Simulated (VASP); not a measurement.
## Run report: La2O3, potential calculation (part 2 of 2)

Continued. System: La2O3 (P-3m1, 5 atoms in the cell). Method: Kohn-Sham DFT of a periodic cell, PBE, VASP PAW PBE potentials, recommended, no spin polarisation (VASP 6.6.1); cutoff 230 eV, 8×8×6 k-mesh, Gaussian smearing of 0.02 eV. The structure was built on a prototype by a generator; it need not be a known phase.

Geometry of the input (Å; fractional positions):
```
3.6644  -0.0000  0.0000
-1.8322  3.1735  0.0000
-0.0000  -0.0000  5.4236
La 0.3333  0.6667  0.2301
La 0.6667  0.3333  0.7699
O  0.0000  0.0000  1.0000
O  0.3333  0.6667  0.6492
O  0.6667  0.3333  0.3508
```

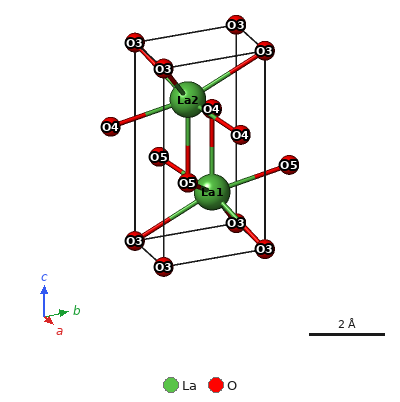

Figure 1. The structure as given in the input (ball-and-stick view of the cell of the calculation, seen slightly off an axis; bonded neighbours outside the cell are drawn too; atoms are numbered from 1 in the order of the input).

Parts of OUTCAR, continued
```
 Free energy of the ion-electron system (eV)
  ---------------------------------------------------
  ext. energy  EPLUGINS =         0.00000000
  ---------------------------------------------------
  free energy    TOTEN  =       -40.09516665 eV

  energy without entropy =      -40.09516665  energy(sigma->0) =      -40.09516665

 E-fermi :   9.1936     XC(G=0): -11.8355

 val. band max:        9.0820156539   @ k =   0.2500   0.2500   0.5000
 cond. band min:      13.0708347383   @ k =   0.3750   0.2500   0.0000
 fundamental gap:      3.9888190844
 Fermi energy:         9.1936344532

 k-point     1 :       0.0000    0.0000    0.0000
  band No.  band energies     occupation
      1     -20.5933      2.00000
      2     -19.6925      2.00000
      3      -9.7086      2.00000
      4      -8.0596      2.00000
      5      -7.5009      2.00000
      6      -3.8180      2.00000
      7      -3.8180      2.00000
      8      -3.2105      2.00000
      9      -3.2105      2.00000
     10      -2.8048      2.00000
     11      -2.7778      2.00000
     12       5.1794      2.00000
     13       5.1794      2.00000
     14       6.1105      2.00000
     15       6.1105      2.00000
     16       6.4005      2.00000
     17       6.4630      2.00000
     18       7.9621      2.00000
     19       7.9622      2.00000
     20       8.3104      2.00000
     21      13.3770      0.00000
     22      13.3770      0.00000
     23      14.1057      0.00000
     24      15.3694      0.00000

 k-point     2 :       0.1250    0.0000    0.0000
  band No.  band energies     occupation
      1     -20.5157      2.00000
      2     -19.6678      2.00000
      3      -9.6489      2.00000
      4      -8.4066      2.00000
      5      -7.8714      2.00000
      6      -3.9847      2.00000
      7      -3.6638      2.00000
      8      -3.3339      2.00000
      9      -3.2200      2.00000
     10      -2.8884      2.00000
     11      -2.4846      2.00000
     12       5.3766      2.00000
     13       5.4422      2.00000
     14       5.6890      2.00000
     15       6.2462      2.00000
     16       6.4894      2.00000
     17       7.0921      2.00000
     18       7.7796      2.00000
     19       8.0691      2.00000
     20       8.2577      2.00000
     21      13.5231      0.00000
     22      13.5914      0.00000
     23      14.2133      0.00000
     24      15.3511      0.00000

 k-point     3 :       0.2500    0.0000    0.0000
  band No.  band energies     occupation
      1     -20.3111      2.00000
      2     -19.6174      2.00000
      3      -9.5519      2.00000
      4      -9.1531      2.00000
      5      -8.4270      2.00000
      6      -4.3129      2.00000
      7      -4.2088      2.00000
      8      -3.2993      2.00000
      9      -3.2431      2.00000
     10      -2.7928      2.00000
     11      -1.8462      2.00000
     12       5.6424      2.00000
     13       5.6561      2.00000
     14       6.3492      2.00000
     15       6.7103      2.00000
     16       6.8696      2.00000
     17       7.1973      2.00000
     18       7.7555      2.00000
     19       8.3291      2.00000
     20       8.3715      2.00000
     21      13.5459      0.00000
     22      14.1180      0.00000
     23      14.1928      0.00000
     24      15.4139      0.00000

 k-point     4 :       0.3750    0.0000    0.0000
  band No.  band energies     occupation
      1     -20.0588      2.00000
      2     -19.6007      2.00000
      3      -9.8379      2.00000
      4      -9.7111      2.00000
      5      -8.4392      2.00000
      6      -4.9522      2.00000
      7      -4.5812      2.00000
      8      -3.4926      2.00000
      9      -3.4079      2.00000
     10      -2.1324      2.00000
     11      -1.5478      2.00000
     12       5.6748      2.00000
     13       6.1619      2.00000
     14       6.5158      2.00000
     15       7.1615      2.00000
     16       7.5610      2.00000
     17       7.6383      2.00000
     18       8.1645      2.00000
     19       8.5337      2.00000
     20       8.6109      2.00000
     21      13.2254      0.00000
     22      14.2693      0.00000
     23      14.7264      0.00000
     24      15.3043      0.00000

 k-point     5 :       0.5000    0.0000    0.0000
  band No.  band energies     occupation
      1     -19.9184      2.00000
      2     -19.6257      2.00000
      3     -10.1172      2.00000
      4      -9.8444      2.00000
      5      -8.3006      2.00000
      6      -5.2900      2.00000
      7      -4.6800      2.00000
      8      -3.6042      2.00000
      9      -3.4553      2.00000
     10      -1.7413      2.00000
     11      -1.5980      2.00000
     12       5.6576      2.00000
     13       6.4030      2.00000
     14       6.4563      2.00000
     15       7.1787      2.00000
     16       8.0093      2.00000
     17       8.0285      2.00000
     18       8.1261      2.00000
     19       8.6777      2.00000
     20       8.7946      2.00000
     21      13.0766      0.00000
     22      14.3514      0.00000
     23      15.0816      0.00000
     24      15.0958      0.00000

 [... the levels of 18 k-points are left out ...]

 k-point    24 :       0.2500    0.2500    0.1667
  band No.  band energies     occupation
      1     -19.9093      2.00000
      2     -19.6332      2.00000
      3      -9.9268      2.00000
      4      -9.8336      2.00000
      5      -8.7626      2.00000
      6      -4.9446      2.00000
      7      -4.2406      2.00000
      8      -3.9833      2.00000
      9      -3.4567      2.00000
     10      -2.1083      2.00000
     11      -1.2194      2.00000
     12       6.0411      2.00000
     13       6.6171      2.00000
     14       6.7446      2.00000
     15       6.9849      2.00000
     16       7.0935      2.00000
     17       7.7753      2.00000
     18       8.2062      2.00000
     19       8.5384      2.00000
     20       8.8664      2.00000
     21      13.3622      0.00000
     22      14.1384      0.00000
     23      14.7448      0.00000
     24      15.0776      0.00000

 [... further k-points ...]

------------------------ aborting loop because EDIFF is reached ----------------------------------------

  FORCE on cell =-STRESS in cart. coord.  units (eV):
  Direction    XX          YY          ZZ          XY          YZ          ZX
  --------------------------------------------------------------------------------------
  -------------------------------------------------------------------------------------
  Total      -16.8219662    -16.8219662    -21.2008156     -0.0000000     -0.0000000     -0.0000000
  in kB     -427.3221219   -427.3221213   -538.5563964     -0.0000000     -0.0000000     -0.0000000
  external PRESSURE =    -464.4002132 kB  Pullay stress =       0.0000000 kB

 VOLUME and BASIS-vectors are now :
 -----------------------------------------------------------------------------
  energy-cutoff  :      230.00
  volume of cell :       63.07
      direct lattice vectors                 reciprocal lattice vectors
     3.664423141  0.000000000  0.000000000     0.272894249  0.157555568  0.000000000
    -1.832211570  3.173483528  0.000000000     0.000000000  0.315111136  0.000000000
     0.000000000  0.000000000  5.423630541     0.000000000  0.000000000  0.184378341

 POSITION                                       TOTAL-FORCE (eV/Angst)
 -----------------------------------------------------------------------------------
     -0.00000      2.11566      1.24806         0.000000     -0.000000     -0.081238
      1.83221      1.05783      4.17557        -0.000000      0.000000      0.081238
      0.00000      0.00000      0.00000        -0.000000      0.000000     -0.000000
     -0.00000      2.11566      3.52091        -0.000000     -0.000000      0.196546
      1.83221      1.05783      1.90273         0.000000      0.000000     -0.196546
 -----------------------------------------------------------------------------------
    total drift:                                0.000000     -0.000000      0.000000

  FREE ENERGIE OF THE ION-ELECTRON SYSTEM (eV)
  ---------------------------------------------------
  free  energy   TOTEN  =       -40.0951666514 eV

  energy  without entropy=      -40.0951666514  energy(sigma->0) =      -40.09516665
```

CONTCAR
```
La2O3
   1.00000000000000
     3.6644231406999999    0.0000000000000000    0.0000000000000000
    -1.8322115702999999    3.1734835278000002    0.0000000000000000
     0.0000000000000000    0.0000000000000000    5.4236305411999997
  La              O
     2     3
Direct
     0.3333333300000021    0.6666666699999979    0.2301156109376876
     0.6666666699999979    0.3333333300000021    0.7698843890623124
     0.0000000000000000    0.0000000000000000    0.0000000000000000
     0.3333333300000021    0.6666666699999979    0.6491786371402597
     0.6666666699999979    0.3333333300000021    0.3508213628597403

  0.00000000E+00  0.00000000E+00  0.00000000E+00
  0.00000000E+00  0.00000000E+00  0.00000000E+00
  0.00000000E+00  0.00000000E+00  0.00000000E+00
  0.00000000E+00  0.00000000E+00  0.00000000E+00
  0.00000000E+00  0.00000000E+00  0.00000000E+00
```

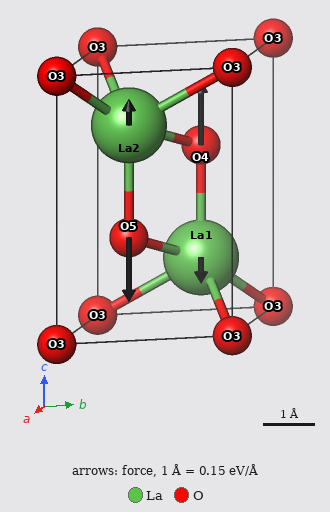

Figure 2. Forces on the atoms as black arrows (ball-and-stick view of the cell of the calculation, seen slightly off an axis; atoms are numbered from 1 in the order of the input). The largest act on O4, O5 (0.20 eV/Å); La1, La2 (0.08 eV/Å). The geometry is not a stationary point of this energy.

Results in brief

```csv
quantity,value
outcome,converged
space group (tolerance 0.01 Å),P-3m1 (164)
electrons treated,40
free energy,−40.0952 eV
Fermi energy of the self-consistent step,9.194 eV
gap on the k-point mesh,3.99 eV
pressure,−46.44 GPa
largest force (length of the vector),0.197 eV/Å
hardware,"2 threads of Intel Xeon @ 2.90GHz (Ice Lake), 64 GiB of memory available, shared host"
wall time,20 s (CPU time 35 s)
peak memory,0.13 GiB
```

Remarks

The cell is under a tension of 46 GPa at this level, so it is not at its volume of zero pressure.

Refining the calculation:

A setting needs another look in the VASP run above. ENCUT = 230 eV lies below the default cutoff (ENMAX) of the O potential. An incomplete basis shows most in the stress, where it acts as a false pressure (Pulay stress), and so also in a relaxed cell. The usual choice for stresses is about 1.3 times the largest ENMAX.

So the calculation was run again with this line in the INCAR, and nothing else changed:

```
ENCUT = 520
```

|  | first run | second run |
| --- | --- | --- |
| pressure (GPa) | -46.44 | 55.63 |
| gap on the k mesh (eV) | 3.99 | 3.90 |
| largest force on an atom (eV/Å) | 0.197 | 0.055 |

With the change the pressure rises by 102.07 GPa and the largest force falls by 0.142 eV/Å. As far as this setting goes, the second run's values are the better ones. The other settings and the input cell are as before, and weren't tested. The first pressure is no guide to how far the cell lies from equilibrium.

Both runs used VASP 6.6.1, the later one in a build with local bug fixes that don't change this comparison. The second took 58 s on one core of an Intel Xeon 6975P-C, on a shared host.

The run was launched with:

```sh
cat potpaw_PBE.64/La/POTCAR potpaw_PBE.64/O/POTCAR > POTCAR
mpirun -np 2 vasp_std > vasp.out
```
